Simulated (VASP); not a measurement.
**Re: geometry relaxation (part 2 of 4)**

Re (slab, 5 atoms in the cell); Kohn-Sham DFT of a periodic cell, PBE with D4, VASP PAW PBE potentials, recommended, no spin polarisation (VASP 6.6.1); cutoff 520 eV, 11×11×1 k-mesh, Gaussian smearing of 0.05 eV. The structure derives from an entry of the Crystallography Open Database. It belongs to a series of runs on one base structure; here: the (1 1 1) slab of Re, cut from the database cell, not relaxed.

Geometry of the input (Å; fractional positions):
```
2.7931  -0.0000  0.0000
-1.3965  2.4189  -0.0000
0.0000  0.0000  24.1221
Re 0.6667  0.3333  0.3109
Re 0.3333  0.6667  0.4055
Re 0.0000  0.0000  0.5000
Re 0.6667  0.3333  0.5945
Re 0.3333  0.6667  0.6891
```

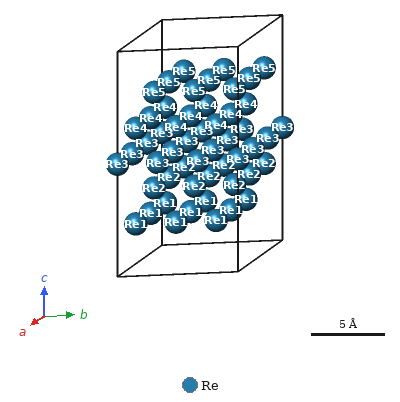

Fig. 1: The input geometry (spheres-only view of the 3 × 3 repeat of the cell, with the vacuum cut short, seen slightly off an axis; atoms are numbered from 1 in the order of the input).

## OSZICAR, continued
```
DAV:   6    -0.595376479875E+02    0.82263E-04   -0.16757E-03  1296   0.704E-01    0.115E-01
DAV:   7    -0.595377159115E+02   -0.67924E-04   -0.98207E-04  1336   0.684E-01    0.869E-02
DAV:   8    -0.595376390243E+02    0.76887E-04   -0.91108E-04  1336   0.560E-01    0.363E-02
DAV:   9    -0.595376225542E+02    0.16470E-04   -0.28471E-04  1336   0.321E-01    0.265E-02
DAV:  10    -0.595376207711E+02    0.17831E-05   -0.85933E-05  1320   0.146E-01    0.203E-02
DAV:  11    -0.595376219543E+02   -0.11832E-05   -0.25215E-05  1296   0.616E-02    0.197E-02
DAV:  12    -0.595376216033E+02    0.35100E-06   -0.10399E-05   984   0.393E-02    0.154E-02
DAV:  13    -0.595376228682E+02   -0.12649E-05   -0.65379E-06   625   0.296E-02    0.175E-02
DAV:  14    -0.595376234562E+02   -0.58803E-06   -0.40635E-06   737   0.962E-03    0.176E-02
DAV:  15    -0.595376267207E+02   -0.32645E-05   -0.11158E-05   944   0.525E-02    0.229E-02
DAV:  16    -0.595376257692E+02    0.95151E-06   -0.33919E-06   667   0.268E-02    0.166E-02
DAV:  17    -0.595376225798E+02    0.31894E-05   -0.93045E-06   920   0.619E-02    0.177E-02
DAV:  18    -0.595376225864E+02   -0.66391E-08   -0.20978E-06   931   0.202E-02    0.114E-02
DAV:  19    -0.595376226272E+02   -0.40768E-07   -0.39746E-07   546   0.976E-03
   5 F= -.62309652E+02 E0= -.62306952E+02  d E =-.723356E-02
       N       E                     dE             d eps       ncg     rms          rms(c)
DAV:   1    -0.595210507194E+02    0.16572E-01   -0.12079E+01  1000   0.284E+01    0.106E+00
DAV:   2    -0.596449313016E+02   -0.12388E+00   -0.93132E-01  1116   0.243E+01    0.189E+00
DAV:   3    -0.597160601997E+02   -0.71129E-01   -0.27793E+00  1315   0.325E+01    0.179E+00
DAV:   4    -0.595401248543E+02    0.17594E+00   -0.83331E-01  1331   0.177E+01    0.538E-01
DAV:   5    -0.595428789745E+02   -0.27541E-02   -0.65880E-02  1320   0.359E+00    0.532E-01
DAV:   6    -0.595427445930E+02    0.13438E-03   -0.13660E-02  1291   0.189E+00    0.326E-01
DAV:   7    -0.595425329133E+02    0.21168E-03   -0.43662E-03  1320   0.777E-01    0.148E-01
DAV:   8    -0.595427363933E+02   -0.20348E-03   -0.26112E-03  1312   0.886E-01    0.945E-02
DAV:   9    -0.595427831860E+02   -0.46793E-04   -0.21857E-03  1323   0.848E-01    0.743E-02
DAV:  10    -0.595426981900E+02    0.84996E-04   -0.68973E-04  1283   0.425E-01    0.469E-02
DAV:  11    -0.595426960571E+02    0.21329E-05   -0.21459E-04  1344   0.186E-01    0.339E-02
DAV:  12    -0.595426966184E+02   -0.56126E-06   -0.11035E-04  1336   0.157E-01    0.241E-02
DAV:  13    -0.595427004151E+02   -0.37967E-05   -0.37265E-05  1259   0.518E-02    0.209E-02
DAV:  14    -0.595427014332E+02   -0.10181E-05   -0.21378E-05   936   0.515E-02    0.165E-02
DAV:  15    -0.595427025460E+02   -0.11129E-05   -0.11651E-05   745   0.194E-02    0.163E-02
DAV:  16    -0.595427034493E+02   -0.90324E-06   -0.10574E-05   659   0.341E-02    0.105E-02
DAV:  17    -0.595427045301E+02   -0.10809E-05   -0.87350E-06   571   0.393E-02    0.720E-03
DAV:  18    -0.595427047237E+02   -0.19359E-06   -0.35260E-06   561   0.178E-02    0.310E-03
DAV:  19    -0.595427048678E+02   -0.14402E-06   -0.23779E-06   753   0.134E-02    0.509E-03
DAV:  20    -0.595427049880E+02   -0.12027E-06   -0.11274E-06   585   0.126E-02    0.380E-03
DAV:  21    -0.595427050714E+02   -0.83335E-07   -0.76824E-07   561   0.785E-03
   6 F= -.62326033E+02 E0= -.62323264E+02  d E =-.236144E-01
       N       E                     dE             d eps       ncg     rms          rms(c)
DAV:   1    -0.594202666897E+02    0.12244E+00   -0.48038E+01  1000   0.610E+01    0.222E+00
DAV:   2    -0.601152521049E+02   -0.69499E+00   -0.52149E+00  1227   0.521E+01    0.408E+00
DAV:   3    -0.600089661393E+02    0.10629E+00   -0.11145E+01  1320   0.634E+01    0.321E+00
DAV:   4    -0.595244194952E+02    0.48455E+00   -0.23604E+00  1331   0.310E+01    0.111E+00
DAV:   5    -0.595415316049E+02   -0.17112E-01   -0.30323E-01  1328   0.971E+00    0.857E-01
DAV:   6    -0.595298568197E+02    0.11675E-01   -0.88304E-02  1288   0.679E+00    0.833E-01
DAV:   7    -0.595297489607E+02    0.10786E-03   -0.19056E-02  1336   0.186E+00    0.672E-01
DAV:   8    -0.595296881987E+02    0.60762E-04   -0.11751E-02  1328   0.201E+00    0.299E-01
DAV:   9    -0.595290491149E+02    0.63908E-03   -0.94140E-03  1336   0.187E+00    0.138E-01
DAV:  10    -0.595291050097E+02   -0.55895E-04   -0.31157E-03  1336   0.938E-01    0.117E-01
DAV:  11    -0.595291037695E+02    0.12402E-05   -0.81688E-04  1320   0.357E-01    0.861E-02
DAV:  12    -0.595291151001E+02   -0.11331E-04   -0.44930E-04  1344   0.271E-01    0.554E-02
DAV:  13    -0.595291257232E+02   -0.10623E-04   -0.33300E-04  1320   0.204E-01    0.262E-02
DAV:  14    -0.595291423077E+02   -0.16584E-04   -0.21755E-04  1232   0.154E-01    0.190E-02
DAV:  15    -0.595291525603E+02   -0.10253E-04   -0.10326E-04  1264   0.406E-02    0.181E-02
DAV:  16    -0.595291583682E+02   -0.58079E-05   -0.61153E-05   744   0.150E-02    0.177E-02
DAV:  17    -0.595291620056E+02   -0.36374E-05   -0.42526E-05   648   0.137E-02    0.170E-02
DAV:  18    -0.595291635497E+02   -0.15441E-05   -0.25438E-05   585   0.170E-02    0.152E-02
DAV:  19    -0.595291674504E+02   -0.39007E-05   -0.50714E-05  1312   0.104E-01    0.128E-02
DAV:  20    -0.595291696127E+02   -0.21623E-05   -0.12506E-05  1176   0.334E-02    0.139E-02
DAV:  21    -0.595291675603E+02    0.20523E-05   -0.38499E-06   787   0.340E-02    0.122E-02
DAV:  22    -0.595291689834E+02   -0.14230E-05   -0.27936E-06   670   0.189E-02    0.122E-02
DAV:  23    -0.595291663598E+02    0.26235E-05   -0.58207E-06   776   0.481E-02    0.791E-03
DAV:  24    -0.595291665445E+02   -0.18472E-06   -0.37148E-06  1016   0.157E-02    0.675E-03
DAV:  25    -0.595291666783E+02   -0.13380E-06   -0.80462E-07   617   0.105E-02    0.681E-03
DAV:  26    -0.595291665884E+02    0.89935E-07   -0.63485E-07   561   0.107E-02
   7 F= -.62335441E+02 E0= -.62331752E+02  d E =-.330224E-01
       N       E                     dE             d eps       ncg     rms          rms(c)
DAV:   1    -0.595217418057E+02    0.74249E-02   -0.36939E+00  1000   0.153E+01    0.475E-01
DAV:   2    -0.595397504948E+02   -0.18009E-01   -0.15164E-01  1064   0.105E+01    0.584E-01
DAV:   3    -0.595406856443E+02   -0.93515E-03   -0.19966E-01  1238   0.893E+00    0.598E-01
DAV:   4    -0.595315583389E+02    0.91273E-02   -0.89502E-02  1344   0.572E+00    0.283E-01
DAV:   5    -0.595314940858E+02    0.64253E-04   -0.13454E-02  1312   0.272E+00    0.349E-01
DAV:   6    -0.595307962097E+02    0.69788E-03   -0.51901E-03  1312   0.183E+00    0.216E-01
DAV:   7    -0.595305381779E+02    0.25803E-03   -0.36549E-03  1312   0.124E+00    0.110E-01
DAV:   8    -0.595304361876E+02    0.10199E-03   -0.11069E-03  1291   0.622E-01    0.971E-02
DAV:   9    -0.595304490519E+02   -0.12864E-04   -0.25312E-04  1320   0.282E-01    0.674E-02
DAV:  10    -0.595304383727E+02    0.10679E-04   -0.94301E-05  1304   0.158E-01    0.351E-02
DAV:  11    -0.595304326599E+02    0.57128E-05   -0.43814E-05  1320   0.125E-01    0.162E-02
DAV:  12    -0.595304321102E+02    0.54968E-06   -0.15165E-05  1200   0.554E-02    0.912E-03
DAV:  13    -0.595304327069E+02   -0.59669E-06   -0.65533E-06  1168   0.415E-02    0.611E-03
DAV:  14    -0.595304326479E+02    0.58970E-07   -0.23705E-06   649   0.254E-02    0.285E-03
DAV:  15    -0.595304327543E+02   -0.10635E-06   -0.15312E-06   657   0.141E-02    0.200E-03
DAV:  16    -0.595304328552E+02   -0.10092E-06   -0.88763E-07   625   0.125E-02    0.309E-03
DAV:  17    -0.595304329482E+02   -0.92965E-07   -0.58371E-07   585   0.110E-02
   8 F= -.62341024E+02 E0= -.62337701E+02  d E =-.558295E-02
       N       E                     dE             d eps       ncg     rms          rms(c)
DAV:   1    -0.595262483218E+02    0.41845E-02   -0.11484E+00  1000   0.850E+00    0.272E-01
DAV:   2    -0.595312333623E+02   -0.49850E-02   -0.43149E-02  1046   0.579E+00    0.323E-01
DAV:   3    -0.595338408771E+02   -0.26075E-02   -0.71284E-02  1259   0.522E+00    0.386E-01
DAV:   4    -0.595292566982E+02    0.45842E-02   -0.42690E-02  1344   0.389E+00    0.174E-01
DAV:   5    -0.595292328441E+02    0.23854E-04   -0.54440E-03  1328   0.164E+00    0.207E-01
DAV:   6    -0.595289937158E+02    0.23913E-03   -0.21255E-03  1315   0.112E+00    0.131E-01
DAV:   7    -0.595288998529E+02    0.93863E-04   -0.13478E-03  1312   0.728E-01    0.634E-02
DAV:   8    -0.595288729633E+02    0.26890E-04   -0.32514E-04  1280   0.319E-01    0.554E-02
DAV:   9    -0.595288765933E+02   -0.36301E-05   -0.93421E-05  1336   0.177E-01    0.459E-02
DAV:  10    -0.595288779247E+02   -0.13313E-05   -0.36837E-05  1296   0.916E-02    0.335E-02
DAV:  11    -0.595288754927E+02    0.24320E-05   -0.19593E-05  1296   0.696E-02    0.148E-02
DAV:  12    -0.595288738174E+02    0.16753E-05   -0.10489E-05   840   0.565E-02    0.437E-03
DAV:  13    -0.595288743351E+02   -0.51777E-06   -0.63168E-06  1208   0.312E-02    0.475E-03
DAV:  14    -0.595288744619E+02   -0.12674E-06   -0.14139E-06   728   0.127E-02    0.452E-03
DAV:  15    -0.595288745336E+02   -0.71676E-07   -0.81817E-07   585   0.902E-03
   9 F= -.62341878E+02 E0= -.62338795E+02  d E =-.643648E-02
       N       E                     dE             d eps       ncg     rms          rms(c)
DAV:   1    -0.595300245886E+02   -0.11501E-02   -0.28553E-01  1000   0.415E+00    0.131E-01
DAV:   2    -0.595306665605E+02   -0.64197E-03   -0.79208E-03  1021   0.283E+00    0.275E-01
DAV:   3    -0.595307661918E+02   -0.99631E-04   -0.14886E-03  1336   0.546E-01    0.214E-01
DAV:   4    -0.595336188308E+02   -0.28526E-02   -0.15269E-02  1331   0.215E+00    0.324E-01
DAV:   5    -0.595306170864E+02    0.30017E-02   -0.14687E-02  1339   0.221E+00    0.188E-01
DAV:   6    -0.595306514560E+02   -0.34370E-04   -0.10798E-03  1320   0.469E-01    0.192E-01
DAV:   7    -0.595308177663E+02   -0.16631E-03   -0.16214E-03  1344   0.671E-01    0.157E-01
DAV:   8    -0.595307074804E+02    0.11029E-03   -0.10376E-03  1344   0.687E-01    0.142E-01
DAV:   9    -0.595307223757E+02   -0.14895E-04   -0.25038E-04  1344   0.215E-01    0.132E-01
DAV:  10    -0.595307180935E+02    0.42823E-05   -0.50478E-05  1328   0.907E-02    0.123E-01
DAV:  11    -0.595306918862E+02    0.26207E-04   -0.85504E-05  1344   0.200E-01    0.107E-01
DAV:  12    -0.595306907783E+02    0.11079E-05   -0.20853E-05  1312   0.523E-02    0.100E-01
DAV:  13    -0.595306889249E+02    0.18534E-05   -0.11528E-05   672   0.303E-02    0.925E-02
DAV:  14    -0.595306885453E+02    0.37959E-06   -0.69351E-06   672   0.277E-02    0.892E-02
DAV:  15    -0.595306886923E+02   -0.14702E-06   -0.44468E-06   816   0.116E-02    0.842E-02
DAV:  16    -0.595306875857E+02    0.11067E-05   -0.39835E-06   755   0.258E-02    0.714E-02
DAV:  17    -0.595306867726E+02    0.81306E-06   -0.35058E-06   811   0.187E-02    0.611E-02
DAV:  18    -0.595306856267E+02    0.11459E-05   -0.35390E-06   748   0.226E-02    0.456E-02
DAV:  19    -0.595306844592E+02    0.11674E-05   -0.72109E-06  1251   0.376E-02    0.183E-02
DAV:  20    -0.595306846268E+02   -0.16760E-06   -0.15049E-06   715   0.979E-03    0.176E-02
DAV:  21    -0.595306845933E+02    0.33570E-07   -0.86851E-07   546   0.118E-02
  10 F= -.62342648E+02 E0= -.62339543E+02  d E =-.770860E-03
       N       E                     dE             d eps       ncg     rms          rms(c)
DAV:   1    -0.595307161488E+02   -0.31522E-04   -0.24940E-04  1010   0.122E-01    0.883E-03
DAV:   2    -0.595307230327E+02   -0.68840E-05   -0.49033E-05  1248   0.131E-01    0.158E-02
DAV:   3    -0.595307187104E+02    0.43223E-05   -0.69882E-05  1160   0.164E-01    0.149E-02
DAV:   4    -0.595307184231E+02    0.28727E-06   -0.48113E-06   968   0.291E-02    0.117E-02
DAV:   5    -0.595307167485E+02    0.16746E-05   -0.95579E-06   604   0.580E-02    0.956E-03
DAV:   6    -0.595307169272E+02   -0.17870E-06   -0.22620E-06   923   0.235E-02    0.992E-03
DAV:   7    -0.595307168586E+02    0.68646E-07   -0.43090E-07   549   0.198E-02
  11 F= -.62342650E+02 E0= -.62339544E+02  d E =-.772572E-03
       N       E                     dE             d eps       ncg     rms          rms(c)
DAV:   1    -0.595312211447E+02   -0.50422E-03   -0.40853E-02  1000   0.160E+00    0.483E-02
DAV:   2    -0.595322293210E+02   -0.10082E-02   -0.62489E-03  1195   0.168E+00    0.158E-01
DAV:   3    -0.595313838168E+02    0.84550E-03   -0.87550E-03  1299   0.181E+00    0.853E-02
DAV:   4    -0.595313136737E+02    0.70143E-04   -0.75477E-04  1235   0.460E-01    0.599E-02
DAV:   5    -0.595313164764E+02   -0.28027E-05   -0.12383E-04  1304   0.177E-01    0.623E-02
DAV:   6    -0.595313226201E+02   -0.61437E-05   -0.55713E-05  1339   0.106E-01    0.496E-02
DAV:   7    -0.595313227952E+02   -0.17511E-06   -0.11954E-04  1336   0.210E-01    0.251E-02
DAV:   8    -0.595313159894E+02    0.68058E-05   -0.63710E-05  1328   0.173E-01    0.182E-02
DAV:   9    -0.595313157587E+02    0.23069E-06   -0.15398E-05  1272   0.537E-02    0.194E-02
DAV:  10    -0.595313144400E+02    0.13187E-05   -0.50387E-06   625   0.312E-02    0.184E-02
DAV:  11    -0.595313142009E+02    0.23911E-06   -0.27968E-06   664   0.236E-02    0.167E-02
DAV:  12    -0.595313140064E+02    0.19443E-06   -0.23458E-06   738   0.169E-02    0.158E-02
DAV:  13    -0.595313137576E+02    0.24880E-06   -0.38408E-06   843   0.231E-02    0.998E-03
DAV:  14    -0.595313139274E+02   -0.16976E-06   -0.36343E-06   640   0.365E-02    0.722E-03
DAV:  15    -0.595313140209E+02   -0.93514E-07   -0.21529E-06   704   0.133E-02    0.668E-03
DAV:  16    -0.595313141240E+02   -0.10305E-06   -0.93698E-07   603   0.170E-02    0.639E-03
DAV:  17    -0.595313141009E+02    0.23103E-07   -0.50565E-07   547   0.104E-02
  12 F= -.62342755E+02 E0= -.62339617E+02  d E =-.105184E-03
       N       E                     dE             d eps       ncg     rms          rms(c)
DAV:   1    -0.595315039070E+02   -0.18978E-03   -0.67231E-03   992   0.648E-01    0.216E-02
DAV:   2    -0.595317827763E+02   -0.27887E-03   -0.16844E-03  1264   0.825E-01    0.807E-02
DAV:   3    -0.595315219572E+02    0.26082E-03   -0.22064E-03  1315   0.900E-01    0.372E-02
DAV:   4    -0.595315155074E+02    0.64498E-05   -0.17251E-04  1256   0.198E-01    0.255E-02
DAV:   5    -0.595315172566E+02   -0.17492E-05   -0.37208E-05  1256   0.816E-02    0.276E-02
DAV:   6    -0.595315185931E+02   -0.13365E-05   -0.16835E-05  1088   0.429E-02    0.261E-02
DAV:   7    -0.595315202062E+02   -0.16131E-05   -0.91353E-06   928   0.474E-02    0.245E-02
DAV:   8    -0.595315186222E+02    0.15839E-05   -0.16838E-05  1264   0.828E-02    0.865E-03
DAV:   9    -0.595315186798E+02   -0.57584E-07   -0.22437E-06   897   0.253E-02    0.857E-03
DAV:  10    -0.595315178046E+02    0.87521E-06   -0.28757E-06   571   0.350E-02    0.820E-03
DAV:  11    -0.595315179576E+02   -0.15302E-06   -0.97921E-07   531   0.145E-02    0.538E-03
DAV:  12    -0.595315180071E+02   -0.49459E-07   -0.59862E-07   531   0.125E-02
  13 F= -.62342760E+02 E0= -.62339611E+02  d E =-.109528E-03
       N       E                     dE             d eps       ncg     rms          rms(c)
DAV:   1    -0.595319128449E+02   -0.39489E-03   -0.14815E-02  1000   0.969E-01    0.371E-02
DAV:   2    -0.595319471952E+02   -0.34350E-04   -0.37010E-04  1013   0.665E-01    0.333E-02
DAV:   3    -0.595319845703E+02   -0.37375E-04   -0.29753E-04  1291   0.330E-01    0.329E-02
DAV:   4    -0.595319747341E+02    0.98362E-05   -0.68663E-04  1336   0.477E-01    0.280E-02
DAV:   5    -0.595319501497E+02    0.24584E-04   -0.19967E-04  1328   0.282E-01    0.230E-02
DAV:   6    -0.595319437262E+02    0.64235E-05   -0.25687E-05  1288   0.106E-01    0.110E-02
DAV:   7    -0.595319431307E+02    0.59553E-06   -0.94821E-06  1278   0.654E-02    0.564E-03
DAV:   8    -0.595319428910E+02    0.23971E-06   -0.24343E-06   851   0.363E-02    0.395E-03
DAV:   9    -0.595319430085E+02   -0.11754E-06   -0.14928E-06   786   0.171E-02    0.492E-03
DAV:  10    -0.595319429789E+02    0.29563E-07   -0.28457E-07   501   0.172E-02
  14 F= -.62342804E+02 E0= -.62339622E+02  d E =-.444875E-04
       N       E                     dE             d eps       ncg     rms          rms(c)
DAV:   1    -0.595328955421E+02   -0.95253E-03   -0.13313E-01  1000   0.290E+00    0.100E-01
DAV:   2    -0.595333232353E+02   -0.42769E-03   -0.38209E-03  1029   0.212E+00    0.130E-01
DAV:   3    -0.595351945914E+02   -0.18714E-02   -0.16638E-02  1339   0.238E+00    0.202E-01
DAV:   4    -0.595330862240E+02    0.21084E-02   -0.94665E-03  1331   0.177E+00    0.631E-02
DAV:   5    -0.595331537780E+02   -0.67554E-04   -0.98591E-04  1336   0.394E-01    0.719E-02
DAV:   6    -0.595331491246E+02    0.46534E-05   -0.47390E-04  1304   0.256E-01    0.319E-02
DAV:   7    -0.595331629875E+02   -0.13863E-04   -0.19919E-04  1328   0.166E-01    0.252E-02
DAV:   8    -0.595331714827E+02   -0.84952E-05   -0.10624E-04  1296   0.125E-01    0.170E-02
DAV:   9    -0.595331661598E+02    0.53229E-05   -0.65999E-05  1176   0.111E-01    0.116E-02
DAV:  10    -0.595331666481E+02   -0.48829E-06   -0.25278E-05  1152   0.498E-02    0.105E-02
DAV:  11    -0.595331668893E+02   -0.24117E-06   -0.14269E-05   896   0.409E-02    0.930E-03
DAV:  12    -0.595331670748E+02   -0.18554E-06   -0.92645E-06   609   0.416E-02    0.611E-03
DAV:  13    -0.595331676842E+02   -0.60941E-06   -0.71005E-06   969   0.222E-02    0.269E-03
DAV:  14    -0.595331679412E+02   -0.25695E-06   -0.32877E-06   585   0.163E-02    0.214E-03
DAV:  15    -0.595331681883E+02   -0.24707E-06   -0.23166E-06   570   0.991E-03    0.255E-03
DAV:  16    -0.595331683843E+02   -0.19609E-06   -0.17441E-06   531   0.121E-02    0.149E-03
DAV:  17    -0.595331685259E+02   -0.14160E-06   -0.13583E-06   531   0.988E-03    0.162E-03
DAV:  18    -0.595331686333E+02   -0.10739E-06   -0.11401E-06   531   0.798E-03    0.969E-04
DAV:  19    -0.595331687242E+02   -0.90896E-07   -0.89222E-07   531   0.895E-03
  15 F= -.62342893E+02 E0= -.62339616E+02  d E =-.133152E-03
```

## Parts of OUTCAR
```
PREC = Accurate
   ENCUT = 520
   EDIFF = 1E-7
   ISMEAR = 0
   LREAL = False
   LASPH = True
   NELM = 60
   ISIF = 2
   GGA = PE
   IVDW = 13
   IBRION = 2
   NSW = 60
   EDIFFG = -0.02

 ion  position               nearest neighbor table
   1  0.667  0.333  0.311-   2 2.79   2 2.79   2 2.79
   2  0.333  0.667  0.405-   3 2.79   3 2.79   3 2.79   1 2.79   1 2.79   1 2.79
   3  0.000  0.000  0.500-   2 2.79   4 2.79   2 2.79   4 2.79   4 2.79   2 2.79
   4  0.667  0.333  0.595-   3 2.79   3 2.79   3 2.79   5 2.79   5 2.79   5 2.79
   5  0.333  0.667  0.689-   4 2.79   4 2.79   4 2.79

  LATTYP: Found a hexagonal cell.
 ALAT       =     2.7930717857
 C/A-ratio  =     8.6364175732

  Lattice vectors:

 A1 = (   2.7930717857,   0.0000000000,   0.0000000000)
 A2 = (  -1.3965358928,   2.4188711210,   0.0000000000)
 A3 = (   0.0000000000,   0.0000000000,  24.1221342532)

Analysis of symmetry for initial positions (statically):
=====================================================================
 Subroutine PRICEL returns:
 Original cell was already a primitive cell.

 Routine SETGRP: Setting up the symmetry group for a
 hexagonal supercell.

 Subroutine GETGRP returns: Found 12 space group operations
 (whereof 12 operations were pure point group operations)
 out of a pool of 24 trial point group operations.

The static configuration has the point symmetry D_3d.

Analysis of symmetry for dynamics (positions and initial velocities):
=====================================================================
 Subroutine PRICEL returns:
 Original cell was already a primitive cell.

 Routine SETGRP: Setting up the symmetry group for a
 hexagonal supercell.

 Subroutine GETGRP returns: Found 12 space group operations
 (whereof 12 operations were pure point group operations)
 out of a pool of 24 trial point group operations.

The dynamic configuration has the point symmetry D_3d.
```

(Continued in part 3 of 4.)

Timing: the PBE+D4 relaxation behind this (5 atoms in its input) took 21 min on one MPI rank of Intel Xeon Platinum 8488C (Sapphire Rapids). Launch command: `mpirun -np 1 vasp_std > vasp.out`. The host was shared with other jobs.

A second look at the settings:

The output of the VASP run above holds a warning:

```
Your highest band is occupied at some k-points! Unless you are
performing a calculation for an insulator or semiconductor, without
unoccupied bands, you have included TOO FEW BANDS!! Please increase
the parameter NBANDS in file INCAR to ensure that the highest band
is unoccupied at all k-points. It is always recommended to include
a few unoccupied bands to accelerate the convergence of
molecular-dynamics runs (even for insulators or semiconductors),
since the presence of unoccupied bands improves wavefunction
prediction and helps to suppress 'band-crossings'.
```

With 21 bands the highest one wasn't always empty. A run without an empty band can't tell whether further states should be occupied, and if they should, its results are off.

So the calculation was run again with this line in the INCAR, and nothing else changed:

```
NBANDS = 30
```

The warning no longer appears.

|  | first run | second run |
| --- | --- | --- |
| energy per atom, σ → 0 (eV) | -12.4679 | -12.4679 |

Here the values hardly move, which could only be known by checking.

Both runs used VASP 6.6.1, the later one in a build with local bug fixes. The second took 20 min on one core of an Intel Xeon Platinum 8375C, on a shared host.
